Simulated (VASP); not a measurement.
# CdGeAs2 with PBEsol: from relaxation to properties, part 2 of 2

Aim: relax CdGeAs2 with PBEsol, compute its properties on that cell and hold them against experiment. The start is a computed cell from the Materials Project.

VASP 6.6.1; PBEsol; plane waves and PAW (Cd, Ge_d, As).

So far, gap on the k-mesh (eV): step 2 (relaxing cell and atoms (PBEsol)) 0.222; step 3 (second relaxation) 0.222; step 6 (total and projected DOS (PBEsol)) 0.136. The relaxed cell has a = 5.949, c = 11.290 Å (conventional setting).

**7. Zone-centre phonons (PBEsol) (continued)**

Energies printed during the response cycles are not total energies of the cell. The gap is under twice the smearing width, so the edge states are partly filled and the run can't tell a small gap from a semimetal. Methfessel-Paxton smearing is not meant for a cell with a gap.

This step gave:

```
bands                          : 44
irreducible k-points           : 40
pressure of the cell           : -0.02969 GPa
largest force of the cell      : 0.001361 eV/Å
Fermi energy                   : 2.949 eV
valence top at k               : 0.1429, 0, 0
gap on the k-mesh              : 0.1629 eV
least direct gap on the k-mesh : 0.2220 eV
```

Transverse limit, no LO-TO splitting. Modes at Γ, with each element's share of the kinetic energy:

```
mode  frequency (cm⁻¹)  symmetry  Cd %  Ge %  As %
   1              -0.9  acoustic    33    22    45
   2              -0.1  acoustic    34    22    45
   3              -0.1  acoustic    34    22    45
   4              41.0         E    60     6    34
   5              41.0         E    60     6    34
   6              66.6         B    42    30    27
   7              70.0         B    70    11    20
   8              87.0         E    20    38    41
   9              87.0         E    20    38    41
  10             154.6         E    51    29    19
  11             154.6         E    51    29    19
  12             182.1        A2     0     0   100
  13             186.3         B    29    38    33
  14             186.9        A1     0     0   100
  15             197.6         E    33     0    67
  16             197.6         E    33     0    67
  17             200.1        A2     0     0   100
  18             200.3         B    25     3    72
  19             247.2         B     1    51    48
  20             247.9         E     2    51    47
  21             247.9         E     2    51    47
  22             258.6         B     0    44    56
  23             259.3         E     0    53    47
  24             259.3         E     0    53    47
```

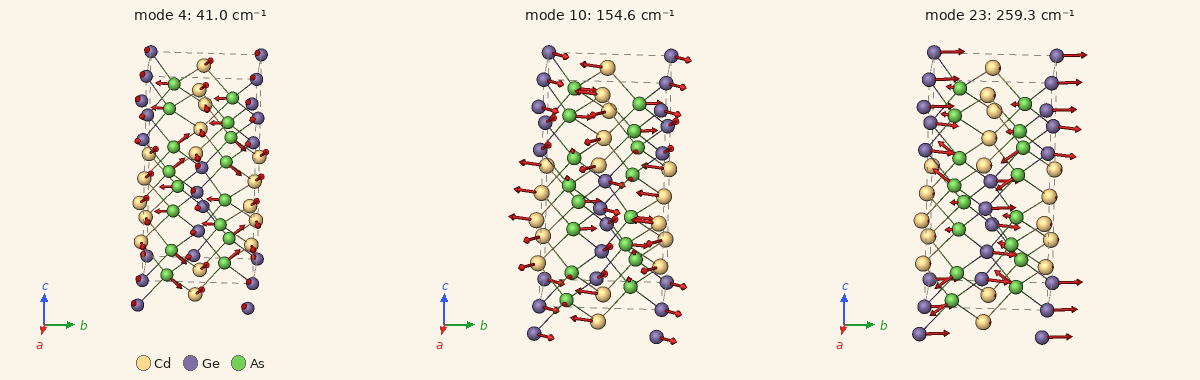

Displacement patterns of modes 4, 10 and 23 at Γ; arrows are exaggerated. Bonds to atoms that aren't drawn are left out. 2×1×1 conventional cells are drawn. Some periodic images of atoms are drawn too.

The three acoustic modes lie within 0.9 cm⁻¹ of zero, and all others are real. By the characters of their eigenvectors the optical modes sort into (cm⁻¹) Raman active: E 41, B 67, B 70, E 87, E 155, B 186, A1 187, E 198, B 200, B 247 and more; infrared active: E 41, B 67, E 87, E 155, E 198, B 200, E 248, B 259, E 259; silent: A2 182, A2 200. In this point group the infrared-active B modes are B2 and the others B1.

**8. Electric field gradients (PBEsol)**

Field gradients probe how far the charge around each nucleus departs from cubic symmetry; LASPH keeps the non-spherical terms inside the spheres.

INCAR reads:

```
SYSTEM = CdGeAs2
PREC = Accurate
ENCUT = 410
EDIFF = 1E-07
NELM = 100
ISMEAR = 0
SIGMA = 0.05
LREAL = .FALSE.
ALGO = Normal
GGA = PS
NBANDS = 44
LORBIT = 11
LWAVE = .FALSE.
LCHARG = .FALSE.
KPAR = 4
LEFG = .TRUE.
LASPH = .TRUE.
```

POSCAR reads:

```
CdGeAs2
1.0
   -2.9742578741      2.9742578741      5.6449575746
    2.9742578741     -2.9742578741      5.6449575746
    2.9742578741      2.9742578741     -5.6449575746
Cd Ge As
2 2 4
Direct
    0.2500000000      0.7500000000      0.5000000000
    0.5000000000      0.5000000000      0.0000000000
    0.0000000000      0.0000000000      0.0000000000
    0.7500000000      0.2500000000      0.5000000000
    0.8750000000      0.3494556532      0.9744556532
    0.6505443468      0.6250000000      0.5255443468
    0.3750000000      0.9005443468      0.0255443468
    0.0994556532      0.1250000000      0.4744556532
```

KPOINTS reads:

```
Automatic mesh
0
Gamma
5 5 5
0 0 0
```

PAW data sets: Cd, Ge_d and As (PBE family, release 64).

The run is started by

```sh
mpirun -np 4 vasp_std
```

Wall time 39 s (4 MPI ranks of AMD EPYC 9R45, shared host); peak memory 1.5 GiB.

Numbers from this step:

* SCF cycles: 16
* irreducible k-points: 18
* free energy (TOTEN): -33.12 eV
* Fermi energy: 2.931 eV
* pressure: -0.001170 GPa
* valence top at k: 0, 0, 0
* gap on the k-mesh: 0.2219 eV
* least direct gap on the k-mesh: 0.2219 eV

Electric field gradients, by row:

```
atom  Vxx (V/Å²)  Vyy (V/Å²)  Vzz (V/Å²)  asymmetry
 Cd1      -18.68      -18.67       37.35          0
 Cd2      -18.68      -18.67       37.35          0
 Ge3      -1.897      -1.879       3.776      0.005
 Ge4      -1.897      -1.879       3.776      0.005
 As5       127.4       18.33      -145.8      0.749
 As6       127.4       18.33      -145.8      0.749
 As7       127.4       18.33      -145.8      0.749
 As8       127.4       18.33      -145.8      0.749
```

The largest gradient, -145.78 V/Å², sits on As5 and like sites; times the quadrupole moment of a nucleus that has one, it gives the coupling that NMR and NQR see.

**9. Results**

```yaml
relaxed_volume: 24.97 Å³/atom
relaxed_conventional_cell_a_b_c: 5.949, 5.949, 11.290 Å
space_group_after_relaxing_within_0p02_a: I-42d (No. 122)
band_gap: 0.0406 eV, indirect (least direct gap of that run 0.216 eV)
gap_among_the_points_of_the_dos_mesh_alone_an_upper_bound: 0.136 eV
highest_zone_centre_mode: 259 cm⁻¹
largest_field_gradient_vzz: -145.78 V/Å² on As5
```

**Reading.** With PBEsol, CdGeAs2 relaxes to 24.97 Å³/atom in space group I-42d (held by the symmetry of the run) and has an indirect gap of 0.0406 eV. Band structure (PBEsol): On this path the gap is indirect, 0.04 eV, with the valence top between S and Γ and the conduction bottom at Γ. The least direct gap is 0.22 eV. Zone-centre phonons (PBEsol): The highest mode in this list at Γ, 259.3 cm⁻¹, has its largest share on Ge (53 % of the kinetic energy). Semilocal functionals usually underestimate gaps. Spin-orbit coupling is left out; it would split some degenerate bands. Modes at Γ alone can't show that the crystal is stable at other wave vectors, and the LO-TO splitting is not included. No search among competing phases was made, and a listed structure need not be the one stable at ambient conditions. All values are for a static lattice at zero temperature.

Calculation against experiment:

```
              quantity  measured           PBEsol
lattice constant a (Å)    5.9452   5.949 (+0.1 %)
lattice constant c (Å)   11.2153  11.290 (+0.7 %)
```

Measured values from arxiv:1401.4037 (2014).

Verdict: The lattice constant a is off by +0.1 %: good agreement. The lattice constant c is off by +0.7 %: good agreement. The grades are ours: good and fair within 0.7 and 1.5 % for the lattice constant a and 0.8 and 2 % for the lattice constant c. Zero-point motion and thermal expansion are not in the computed lattice constants.

**A fault in the set-up: a gap that belongs to the k points**

The run discussed here is shown in an earlier part, not in this one.

The gap of the band run of CdGeAs2 at PBEsol is read on a 5×5×5 mesh and some extra points. That only samples the bands. Where the band edges lie between the points the gap comes out too wide, and bands that touch or cross can seem to have a gap. VASP doesn't warn of that.

Below, "first run" is the band run of CdGeAs2 at PBEsol. The reruns are single points on the cell at which that run ended, with a narrow smearing, on meshes that are multiples of six and so hold the zone's halves and thirds. KPOINTS_OPT then adds 5×5×5 grids round the band edges found so far. The grids follow the edges, and get three times finer whenever they enclose them. Changes from the first run's INCAR to the rerun's:

```diff
-SIGMA = 0.05
+SIGMA = 0.01
-KPAR = 4
```

The rerun's KPOINTS:

```
Automatic mesh
0
Gamma
12 12 12
0 0 0
```

KPAR sets how the ranks divide the work, and VASP may round the number of bands up to suit it. The runs side by side ("none" means an overlap, or a gap under 0.02 eV):

| run | k mesh | extra k points | gap (eV) | wall time |
| --- | --- | --- | --- | --- |
| first run | 5×5×5 | 132 | 0.041 | 3.1 min on 4 ranks |
| the same again | 5×5×5 | 132 | 0.041 | 4.6 min on 4 ranks |
| test | 12×12×12 | 0 | 0.087 | 5.9 min on 4 ranks |
| rerun | 12×12×12 | 250 | none | 18 min on 4 ranks |

The first run was on 4 MPI ranks of AMD EPYC 9R45 (Zen 5), shared host. The later ones used another build of VASP 6.6.1, on AMD EPYC (Zen 3 and Zen 4) in virtual machines on shared hosts, so their times compare only roughly.

The gap of 0.041 eV came from the sampling. With PBEsol, this cell of CdGeAs2 has none above 0.02 eV: its bands overlap, touch or nearly touch, so at this level it is a metal or semimetal for practical purposes. Whether the real material has a gap is another question, since such functionals tend to underestimate gaps. Where the text above gives it a gap or calls it not metallic, that holds for the sampled points alone. Any other gap in this study is an upper bound in the same way, and wasn't redone in this section.

[Lines on the potential files, build, host, timing and source positions are cut from VASP's logs without a mark.]

[Logs are printed without paths, hosts, clocks, repeated set-up lines and the standing remarks that a program may print on its own settings, such as how far it seeks lower states.]

[Hosts, paths, dates, database ids (printed as entryN), source tags and the programs' standing remarks are cut or masked in the printed files.]

[A measured line is paired with the nearest computed mode of its activity, which favours agreement.]

[In band tables of VASP the shares of atoms and orbitals are scaled to a sum of 1 inside the atoms' spheres.]
